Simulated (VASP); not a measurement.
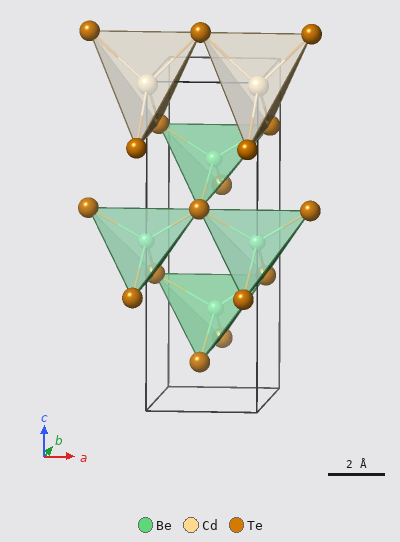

*The structure as given in the input (polyhedral view of the cell of the calculation, set on other vectors, seen slightly off an axis; polyhedra are completed across the faces of the cell). An atom can appear more than once, as a periodic image.*

## Be₃CdTe₄: geometry relaxation (part 1 of 4)

The run: geometry relaxation of Be₃CdTe₄ (P1, 8 atoms in the cell). Method and program: Kohn-Sham DFT of a periodic cell, PBE, VASP PAW PBE potentials, recommended, no spin polarisation (VASP 6.6.1).

The structure was built on a prototype by a generator; it need not be a known phase.

### INCAR
```
SYSTEM = Be3CdTe4
PREC = Normal
ENCUT = 520
EDIFF = 1E-5
ISMEAR = 0
SIGMA = 0.05
LREAL = Auto
LASPH = .TRUE.
NELM = 80
ALGO = Fast
ISIF = 3
LWAVE = .FALSE.
LCHARG = .FALSE.
GGA = PE
IBRION = 2
NSW = 110
EDIFFG = -0.03
ISYM = 0
```

### KPOINTS
```
Automatic mesh
0
G
  4 4 2
  0 0 0
```

### POSCAR
```
Be3CdTe4
1.0
    4.1327211600     -0.0256789600     -0.0255614200
   -0.0256789600      4.0854359400      0.0541898900
   -0.0747195700      0.1584045400     12.1869756600
Be Cd Te
3 1 4
Direct
    0.9727041500      0.9935823500      0.5147078100
    0.4859197000      0.5050344600      0.7294309300
    0.5006460400      0.5240801600      0.2773877300
    0.9820404100      0.0027614300      0.9896083700
    0.0143585500      0.4795148800      0.6154611300
    0.4919754300      0.9746153200      0.3791511800
    0.5336962800      0.0165705500      0.8370673000
    0.9956972200      0.4832842800      0.1505358200
```

Command:
```bash
cat potpaw_PBE.64/Be/POTCAR potpaw_PBE.64/Cd/POTCAR potpaw_PBE.64/Te/POTCAR > POTCAR
mpirun -np 1 vasp_std > vasp.out
```

### OSZICAR
```
N       E                     dE             d eps       ncg     rms          rms(c)
DAV:   1     0.211628684937E+03    0.21163E+03   -0.16926E+04  1040   0.134E+03
DAV:   2    -0.118189674553E+02   -0.22345E+03   -0.21865E+03  1248   0.249E+02
DAV:   3    -0.269702778855E+02   -0.15151E+02   -0.15079E+02  1310   0.699E+01
DAV:   4    -0.272655642090E+02   -0.29529E+00   -0.29503E+00  1424   0.912E+00
DAV:   5    -0.272701621123E+02   -0.45979E-02   -0.45965E-02  1378   0.119E+00    0.903E+00
RMM:   6    -0.266234131433E+02    0.64675E+00   -0.12714E+00  1040   0.501E+00    0.645E+00
RMM:   7    -0.265403673968E+02    0.83046E-01   -0.10439E+00  1040   0.344E+00    0.156E+00
RMM:   8    -0.265363163487E+02    0.40510E-02   -0.90061E-02  1040   0.156E+00    0.631E-01
RMM:   9    -0.265356803656E+02    0.63598E-03   -0.24253E-02  1045   0.742E-01    0.271E-01
RMM:  10    -0.265359175582E+02   -0.23719E-03   -0.35404E-03  1079   0.389E-01    0.899E-02
RMM:  11    -0.265360904711E+02   -0.17291E-03   -0.94311E-04  1060   0.164E-01    0.318E-02
RMM:  12    -0.265361075441E+02   -0.17073E-04   -0.21802E-04  1031   0.807E-02    0.195E-02
RMM:  13    -0.265361115406E+02   -0.39966E-05   -0.31671E-05   734   0.306E-02
   1 F= -.26536112E+02 E0= -.26536112E+02  d E =-.265361E+02
       N       E                     dE             d eps       ncg     rms          rms(c)
DAV:   1    -0.272296261069E+02   -0.69352E+00   -0.78287E+01  1092   0.484E+01    0.525E+00
RMM:   2    -0.271206187233E+02    0.10901E+00   -0.17445E+00  1040   0.950E+00    0.200E+00
RMM:   3    -0.270836228746E+02    0.36996E-01   -0.19483E-01  1046   0.257E+00    0.145E+00
RMM:   4    -0.270634118487E+02    0.20211E-01   -0.65976E-02  1044   0.125E+00    0.564E-01
RMM:   5    -0.270624540108E+02    0.95784E-03   -0.16919E-02  1081   0.654E-01    0.249E-01
RMM:   6    -0.270625230715E+02   -0.69061E-04   -0.22658E-03  1068   0.296E-01    0.131E-01
RMM:   7    -0.270625335719E+02   -0.10500E-04   -0.85375E-04  1053   0.167E-01    0.303E-02
RMM:   8    -0.270625311216E+02    0.24503E-05   -0.23285E-04  1067   0.891E-02    0.374E-02
RMM:   9    -0.270625396162E+02   -0.84946E-05   -0.63374E-05   888   0.431E-02
   2 F= -.27062540E+02 E0= -.27062540E+02  d E =-.526428E+00
       N       E                     dE             d eps       ncg     rms          rms(c)
DAV:   1    -0.271053122957E+02   -0.42781E-01   -0.74392E+00  1224   0.143E+01    0.146E+00
RMM:   2    -0.270919499252E+02    0.13362E-01   -0.14773E-01  1040   0.252E+00    0.526E-01
RMM:   3    -0.270881283457E+02    0.38216E-02   -0.21378E-02  1046   0.796E-01    0.333E-01
RMM:   4    -0.270867381458E+02    0.13902E-02   -0.57859E-03  1049   0.369E-01    0.147E-01
RMM:   5    -0.270866636874E+02    0.74458E-04   -0.13593E-03  1086   0.191E-01    0.745E-02
RMM:   6    -0.270866721783E+02   -0.84909E-05   -0.19678E-04  1060   0.882E-02    0.242E-02
RMM:   7    -0.270866749418E+02   -0.27634E-05   -0.63539E-05   973   0.479E-02
   3 F= -.27086675E+02 E0= -.27086675E+02  d E =-.550563E+00
       N       E                     dE             d eps       ncg     rms          rms(c)
DAV:   1    -0.275006114561E+02   -0.41394E+00   -0.12300E+01  1098   0.225E+01    0.392E+00
RMM:   2    -0.272278404339E+02    0.27277E+00   -0.84470E-01  1040   0.653E+00    0.149E+00
RMM:   3    -0.271893057636E+02    0.38535E-01   -0.14773E-01  1040   0.171E+00    0.890E-01
RMM:   4    -0.271817072240E+02    0.75985E-02   -0.34557E-02  1052   0.909E-01    0.334E-01
RMM:   5    -0.271810268835E+02    0.68034E-03   -0.10780E-02  1054   0.665E-01    0.279E-01
RMM:   6    -0.271810162809E+02    0.10603E-04   -0.23759E-03  1047   0.370E-01    0.759E-02
RMM:   7    -0.271810469658E+02   -0.30685E-04   -0.39117E-04  1150   0.110E-01    0.499E-02
RMM:   8    -0.271810414291E+02    0.55368E-05   -0.47942E-05   863   0.434E-02
   4 F= -.27181041E+02 E0= -.27181041E+02  d E =-.943665E-01
       N       E                     dE             d eps       ncg     rms          rms(c)
DAV:   1    -0.272032663603E+02   -0.22219E-01   -0.75482E-01  1302   0.568E+00    0.101E+00
RMM:   2    -0.271867292115E+02    0.16537E-01   -0.49858E-02  1040   0.163E+00    0.392E-01
RMM:   3    -0.271844504905E+02    0.22787E-02   -0.87250E-03  1040   0.416E-01    0.247E-01
RMM:   4    -0.271839114433E+02    0.53905E-03   -0.19718E-03  1055   0.210E-01    0.930E-02
RMM:   5    -0.271838554572E+02    0.55986E-04   -0.59405E-04  1056   0.148E-01    0.613E-02
RMM:   6    -0.271838619528E+02   -0.64956E-05   -0.10848E-04  1031   0.804E-02    0.190E-02
RMM:   7    -0.271838626920E+02   -0.73921E-06   -0.25428E-05   654   0.307E-02
   5 F= -.27183863E+02 E0= -.27183863E+02  d E =-.971878E-01
       N       E                     dE             d eps       ncg     rms          rms(c)
DAV:   1    -0.272361881041E+02   -0.52326E-01   -0.22507E+00  1082   0.821E+00    0.106E+00
RMM:   2    -0.272203148575E+02    0.15873E-01   -0.60007E-02  1040   0.158E+00    0.445E-01
RMM:   3    -0.272142423168E+02    0.60725E-02   -0.12279E-02  1040   0.588E-01    0.224E-01
RMM:   4    -0.272128333395E+02    0.14090E-02   -0.43457E-03  1041   0.321E-01    0.107E-01
RMM:   5    -0.272128220328E+02    0.11307E-04   -0.64983E-04  1065   0.142E-01    0.408E-02
RMM:   6    -0.272128337165E+02   -0.11684E-04   -0.12884E-04  1036   0.651E-02    0.169E-02
RMM:   7    -0.272128371714E+02   -0.34549E-05   -0.26452E-05   687   0.303E-02
   6 F= -.27212837E+02 E0= -.27212837E+02  d E =-.289745E-01
       N       E                     dE             d eps       ncg     rms          rms(c)
DAV:   1    -0.272464424494E+02   -0.33609E-01   -0.24429E+00  1156   0.854E+00    0.110E+00
RMM:   2    -0.272291935109E+02    0.17249E-01   -0.64985E-02  1040   0.163E+00    0.460E-01
RMM:   3    -0.272226153019E+02    0.65782E-02   -0.13489E-02  1040   0.612E-01    0.232E-01
RMM:   4    -0.272211035916E+02    0.15117E-02   -0.46735E-03  1041   0.332E-01    0.113E-01
RMM:   5    -0.272210872945E+02    0.16297E-04   -0.72083E-04  1066   0.149E-01    0.420E-02
RMM:   6    -0.272211002827E+02   -0.12988E-04   -0.14209E-04  1053   0.685E-02    0.168E-02
RMM:   7    -0.272211040978E+02   -0.38151E-05   -0.29864E-05   725   0.320E-02
   7 F= -.27221104E+02 E0= -.27221104E+02  d E =-.372414E-01
       N       E                     dE             d eps       ncg     rms          rms(c)
DAV:   1    -0.272216892078E+02   -0.58893E-03   -0.37835E-02  1304   0.106E+00    0.138E-01
RMM:   2    -0.272214183057E+02    0.27090E-03   -0.96155E-04  1040   0.194E-01    0.576E-02
RMM:   3    -0.272213163400E+02    0.10197E-03   -0.21668E-04  1040   0.761E-02    0.274E-02
RMM:   4    -0.272212975156E+02    0.18824E-04   -0.67490E-05   967   0.398E-02    0.142E-02
RMM:   5    -0.272212980896E+02   -0.57398E-06   -0.91088E-06   609   0.173E-02
   8 F= -.27221298E+02 E0= -.27221298E+02  d E =-.374354E-01
       N       E                     dE             d eps       ncg     rms          rms(c)
DAV:   1    -0.272352901317E+02   -0.13993E-01   -0.11963E+00  1078   0.596E+00    0.720E-01
RMM:   2    -0.272309602236E+02    0.43299E-02   -0.32454E-02  1040   0.118E+00    0.264E-01
RMM:   3    -0.272297387190E+02    0.12215E-02   -0.49821E-03  1041   0.384E-01    0.159E-01
RMM:   4    -0.272293505772E+02    0.38814E-03   -0.14460E-03  1044   0.186E-01    0.658E-02
RMM:   5    -0.272293299543E+02    0.20623E-04   -0.26964E-04  1077   0.932E-02    0.405E-02
RMM:   6    -0.272293297727E+02    0.18155E-06   -0.46428E-05   824   0.441E-02
   9 F= -.27229330E+02 E0= -.27229330E+02  d E =-.803168E-02
       N       E                     dE             d eps       ncg     rms          rms(c)
DAV:   1    -0.272311737654E+02   -0.18438E-02   -0.24409E-01  1208   0.268E+00    0.328E-01
RMM:   2    -0.272302588122E+02    0.91495E-03   -0.65299E-03  1040   0.522E-01    0.118E-01
RMM:   3    -0.272300062694E+02    0.25254E-03   -0.10635E-03  1041   0.174E-01    0.695E-02
RMM:   4    -0.272299306553E+02    0.75614E-04   -0.28708E-04  1045   0.830E-02    0.325E-02
RMM:   5    -0.272299234962E+02    0.71591E-05   -0.57519E-05   926   0.427E-02
  10 F= -.27229923E+02 E0= -.27229923E+02  d E =-.862541E-02
       N       E                     dE             d eps       ncg     rms          rms(c)
DAV:   1    -0.272387503149E+02   -0.88197E-02   -0.11083E+00  1052   0.550E+00    0.562E-01
RMM:   2    -0.272343373759E+02    0.44129E-02   -0.20587E-02  1040   0.977E-01    0.209E-01
RMM:   3    -0.272336483274E+02    0.68905E-03   -0.35533E-03  1041   0.300E-01    0.136E-01
RMM:   4    -0.272335030807E+02    0.14525E-03   -0.85942E-04  1051   0.144E-01    0.486E-02
RMM:   5    -0.272335000329E+02    0.30478E-05   -0.20127E-04  1067   0.842E-02    0.369E-02
RMM:   6    -0.272335040102E+02   -0.39772E-05   -0.36417E-05   784   0.448E-02
  11 F= -.27233504E+02 E0= -.27233504E+02  d E =-.358051E-02
       N       E                     dE             d eps       ncg     rms          rms(c)
DAV:   1    -0.272382166746E+02   -0.47166E-02   -0.82357E-01  1072   0.474E+00    0.489E-01
RMM:   2    -0.272348534263E+02    0.33632E-02   -0.15409E-02  1040   0.846E-01    0.180E-01
RMM:   3    -0.272343307053E+02    0.52272E-03   -0.26867E-03  1042   0.259E-01    0.118E-01
RMM:   4    -0.272342230890E+02    0.10762E-03   -0.64255E-04  1052   0.124E-01    0.435E-02
RMM:   5    -0.272342207996E+02    0.22894E-05   -0.15399E-04  1064   0.737E-02    0.323E-02
RMM:   6    -0.272342240569E+02   -0.32574E-05   -0.28051E-05   702   0.394E-02
  12 F= -.27234224E+02 E0= -.27234224E+02  d E =-.430056E-02
       N       E                     dE             d eps       ncg     rms          rms(c)
DAV:   1    -0.272387656774E+02   -0.45449E-02   -0.16771E+00  1056   0.641E+00    0.499E-01
RMM:   2    -0.272367909095E+02    0.19748E-02   -0.19363E-02  1040   0.934E-01    0.191E-01
RMM:   3    -0.272363464257E+02    0.44448E-03   -0.28992E-03  1044   0.297E-01    0.125E-01
RMM:   4    -0.272361872001E+02    0.15923E-03   -0.69608E-04  1049   0.134E-01    0.469E-02
RMM:   5    -0.272361753740E+02    0.11826E-04   -0.15689E-04  1077   0.709E-02    0.287E-02
RMM:   6    -0.272361760091E+02   -0.63511E-06   -0.25019E-05   665   0.342E-02
  13 F= -.27236176E+02 E0= -.27236176E+02  d E =-.195195E-02
       N       E                     dE             d eps       ncg     rms          rms(c)
DAV:   1    -0.272361762174E+02   -0.84339E-06   -0.21047E-04  1240   0.712E-02    0.828E-03
RMM:   2    -0.272361756825E+02    0.53495E-06   -0.34570E-06   573   0.103E-02
  14 F= -.27236176E+02 E0= -.27236176E+02  d E =-.195163E-02
       N       E                     dE             d eps       ncg     rms          rms(c)
DAV:   1    -0.272379936509E+02   -0.18174E-02   -0.18240E-01  1088   0.231E+00    0.275E-01
RMM:   2    -0.272371162572E+02    0.87739E-03   -0.41034E-03  1040   0.445E-01    0.988E-02
RMM:   3    -0.272369316929E+02    0.18456E-03   -0.68587E-04  1040   0.135E-01    0.618E-02
RMM:   4    -0.272368758665E+02    0.55826E-04   -0.20129E-04  1048   0.681E-02    0.233E-02
RMM:   5    -0.272368711893E+02    0.46772E-05   -0.39014E-05   754   0.365E-02
  15 F= -.27236871E+02 E0= -.27236871E+02  d E =-.695507E-03
       N       E                     dE             d eps       ncg     rms          rms(c)
DAV:   1    -0.272369051115E+02   -0.29245E-04   -0.30310E-03  1368   0.300E-01    0.350E-02
RMM:   2    -0.272368877295E+02    0.17382E-04   -0.74760E-05   915   0.591E-02    0.138E-02
RMM:   3    -0.272368840898E+02    0.36397E-05   -0.12785E-05   568   0.181E-02
  16 F= -.27236884E+02 E0= -.27236884E+02  d E =-.708407E-03
       N       E                     dE             d eps       ncg     rms          rms(c)
DAV:   1    -0.272382200776E+02   -0.13323E-02   -0.18017E-01  1048   0.221E+00    0.232E-01
RMM:   2    -0.272373958235E+02    0.82425E-03   -0.31398E-03  1040   0.395E-01    0.972E-02
RMM:   3    -0.272372672099E+02    0.12861E-03   -0.54032E-04  1040   0.115E-01    0.616E-02
RMM:   4    -0.272372400301E+02    0.27180E-04   -0.13161E-04  1046   0.551E-02    0.200E-02
RMM:   5    -0.272372404669E+02   -0.43672E-06   -0.31369E-05   741   0.337E-02
  17 F= -.27237240E+02 E0= -.27237240E+02  d E =-.356377E-03
       N       E                     dE             d eps       ncg     rms          rms(c)
DAV:   1    -0.272372417598E+02   -0.17297E-05   -0.33188E-04  1310   0.915E-02    0.102E-02
RMM:   2    -0.272372411751E+02    0.58468E-06   -0.35765E-06   536   0.133E-02
  18 F= -.27237241E+02 E0= -.27237241E+02  d E =-.357085E-03
       N       E                     dE             d eps       ncg     rms          rms(c)
DAV:   1    -0.272374623367E+02   -0.22058E-03   -0.17045E-01  1048   0.197E+00    0.810E-02
RMM:   2    -0.272375383933E+02   -0.76057E-04   -0.13195E-03  1040   0.211E-01    0.273E-02
RMM:   3    -0.272375447090E+02   -0.63157E-05   -0.18590E-04  1041   0.795E-02    0.194E-02
RMM:   4    -0.272375435374E+02    0.11716E-05   -0.30664E-05   717   0.327E-02
  19 F= -.27237544E+02 E0= -.27237544E+02  d E =-.302362E-03
```

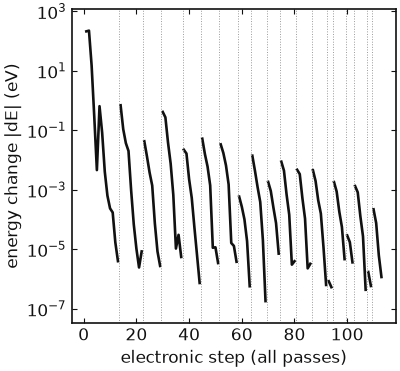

*Convergence of the self-consistent field: energy change |dE| against the electronic step. Each stretch between dotted lines is the SCF of one geometry step of a relaxation.*

The 19 ionic steps take 2 to 13 electronic steps each. The density is held fixed in the first few steps, and dE rises again when its update begins.

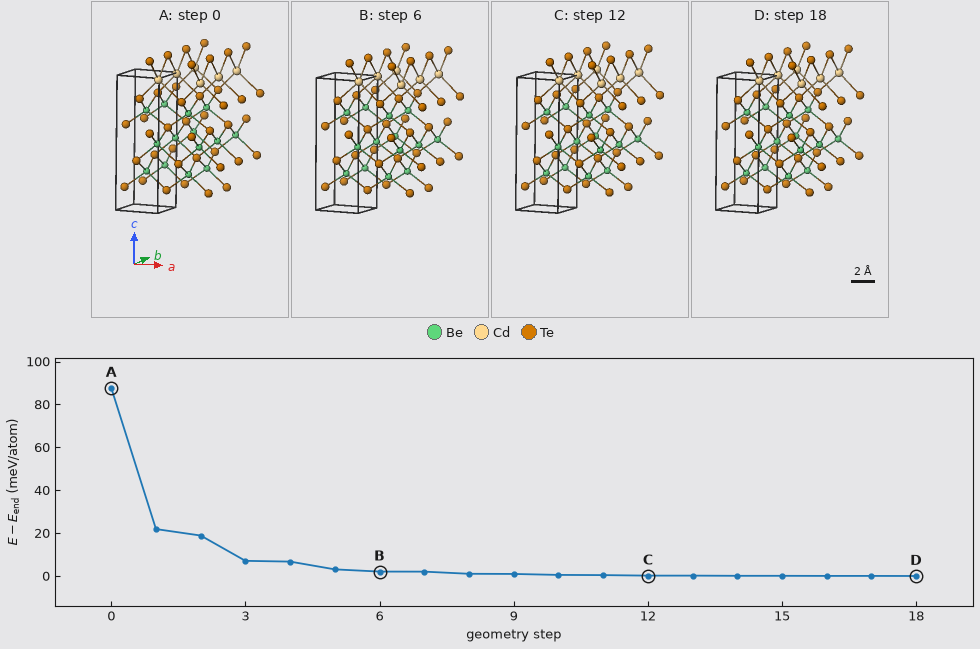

*Frames of the relaxation (ball-and-stick view of the cell of the calculation, repeated 2 × 2 × 1, with bonded neighbours outside it, seen slightly off an axis) above the curves, on which the letters mark them (steps are counted from 0).*

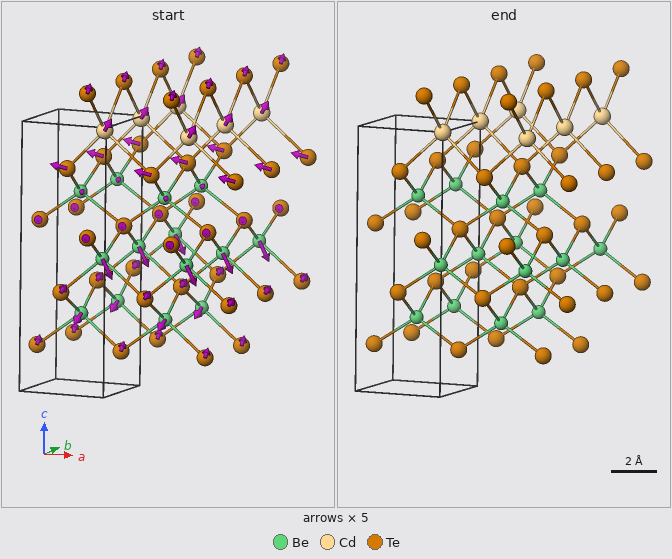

*Before (left) and after (right) the relaxation, at one scale (ball-and-stick view of the cell of the calculation, repeated 2 × 2 × 1, with bonded neighbours outside it, seen slightly off an axis). The pink arrows give the displacements (without the part carried along by the change of the cell), magnified 5 times.*

After 18 geometry steps the energy has fallen by 87.7 meV per atom. Largest force component: 1.5 eV/Å at the start, 0.014 eV/Å at the end. Be1 moves most relative to the cell: 0.21 Å. Largest moves by element: Be 0.21 Å, Te 0.17 Å, Cd 0.14 Å. Cell: a 4.133 → 4.148 Å (+0.4 %), b 4.086 → 4.149 Å (+1.6 %), c 12.188 → 11.989 Å (−1.6 %), α 88.5° → 90.0°, β 90.7° → 90.0°, γ 90.7° → 90.1°. Volume +0.3 %. Among the contacts that change: Be3–Te6 2.247 → 2.492 Å, Be1–Te6 2.728 → 2.488 Å, Cd4–Te7 2.609 → 2.817 Å, Be1–Te5 2.365 → 2.490 Å. Among the angles that change: Te6–Be1–Te6 102.5° → 113.0°, Be1–Te6–Be1 102.5° → 113.0°, Te8–Be3–Te8 105.9° → 114.3°. The space group stays P1 (No. 1). (Atoms are counted from 1 in the order of the input.)

### Parts of OUTCAR
```
SYSTEM = Be3CdTe4
   PREC = Normal
   ENCUT = 520
   EDIFF = 1E-5
   ISMEAR = 0
   LREAL = Auto
   LASPH = .TRUE.
   NELM = 80
   ISIF = 3
   GGA = PE
   IBRION = 2
   NSW = 110
   EDIFFG = -0.03
   ISYM = 0

 ion  position               nearest neighbor table
   1  0.973  0.994  0.515-   5 2.37   5 2.41   6 2.57   6 2.73
   2  0.486  0.505  0.729-   7 2.37   5 2.38   7 2.50   5 2.61
   3  0.501  0.524  0.277-   6 2.25   6 2.54   8 2.59   8 2.59
   4  0.982  0.003  0.990-   7 2.61   8 2.81   8 2.85   7 2.96
   5  0.014  0.480  0.615-   1 2.37   2 2.38   1 2.41   2 2.61
   6  0.492  0.975  0.379-   3 2.25   3 2.54   1 2.57   1 2.73
   7  0.534  0.017  0.837-   2 2.37   2 2.50   4 2.61   4 2.96
   8  0.996  0.483  0.151-   3 2.59   3 2.59   4 2.81   4 2.85

IMPORTANT INFORMATION: All symmetrisations will be switched off!
NOSYMM: (Re-)initialisation of all symmetry stuff for point group C_1.

----------------------------------------------------------------------------------------

                                     Primitive cell

  volume of cell :     205.7134

  direct lattice vectors                    reciprocal lattice vectors
     4.132721160 -0.025678960 -0.025561420     0.241989708  0.001501603  0.001464146
    -0.025678960  4.085435940  0.054189890     0.001501603  0.244823445 -0.003172973
    -0.074719570  0.158404540 12.186975660     0.000500881 -0.001085468  0.082071992

  length of vectors
     4.132879986  4.085876010 12.188234111     0.241998796  0.244848610  0.082080698

  position of ions in fractional coordinates (direct lattice)
     0.972704150  0.993582350  0.514707810
     0.485919700  0.505034460  0.729430930
     0.500646040  0.524080160  0.277387730
     0.982040410  0.002761430  0.989608370
     0.014358550  0.479514880  0.615461130
     0.491975430  0.974615320  0.379151180
     0.533696280  0.016570550  0.837067300
     0.995697220  0.483284280  0.150535820

  ion indices of the primitive-cell ions
   primitive index   ion index
                 1           1
                 2           2
                 3           3
                 4           4
                 5           5
                 6           6
                 7           7
                 8           8

----------------------------------------------------------------------------------------

 KPOINTS: Automatic mesh

Automatic generation of k-mesh.
 Grid dimensions read from file:
 generate k-points for:    4    4    2

 Generating k-lattice:

  Cartesian coordinates                     Fractional coordinates (reciprocal lattice)
     0.060497427  0.000375401  0.000366036     0.250000000 -0.000000000 -0.000000000
     0.000375401  0.061205861 -0.000793243    -0.000000000  0.250000000  0.000000000
     0.000250441 -0.000542734  0.041035996     0.000000000  0.000000000  0.500000000

  Length of vectors
     0.060499699  0.061212153  0.041040349

  Shift w.r.t. Gamma in fractional coordinates (k-lattice)
     0.000000000  0.000000000  0.000000000
```

The PBE cell relaxation behind this (8 atoms in its input) took 12 min of wall time on one MPI rank of Intel Xeon Platinum 8375C (Ice Lake). The host was shared, so the time is rough.

Follow-up:

There is a warning in the output of the VASP run above:

```
You have a (more or less) 'small supercell' and for smaller cells
it is recommended to use the reciprocal-space projection scheme!
The real-space optimization is not efficient for small cells and it
is also less accurate ...
Therefore, set LREAL=.FALSE. in the INCAR file.
```

LREAL = Auto evaluates the projectors on a real-space grid. That approximation is meant to save time in large cells, and LREAL = .FALSE. avoids its error.

So the calculation was run again with this line in the INCAR, and nothing else changed:

```
LREAL = .FALSE.
```

The warning no longer appears.

|  | first run | second run |
| --- | --- | --- |
| energy per atom, σ → 0 (eV) | -3.4047 | -3.4042 |
| relaxed length of the first cell vector (Å) | 4.148 | 4.149 |
| relaxed length of the second cell vector (Å) | 4.149 | 4.150 |
| relaxed length of the third cell vector (Å) | 11.989 | 12.009 |

Here the values hardly move, which could only be known by checking.

Both runs used VASP 6.6.1, the later one in a build with local bug fixes. The second took 292 s on one core of an Intel Xeon 6975P-C, on a shared host.
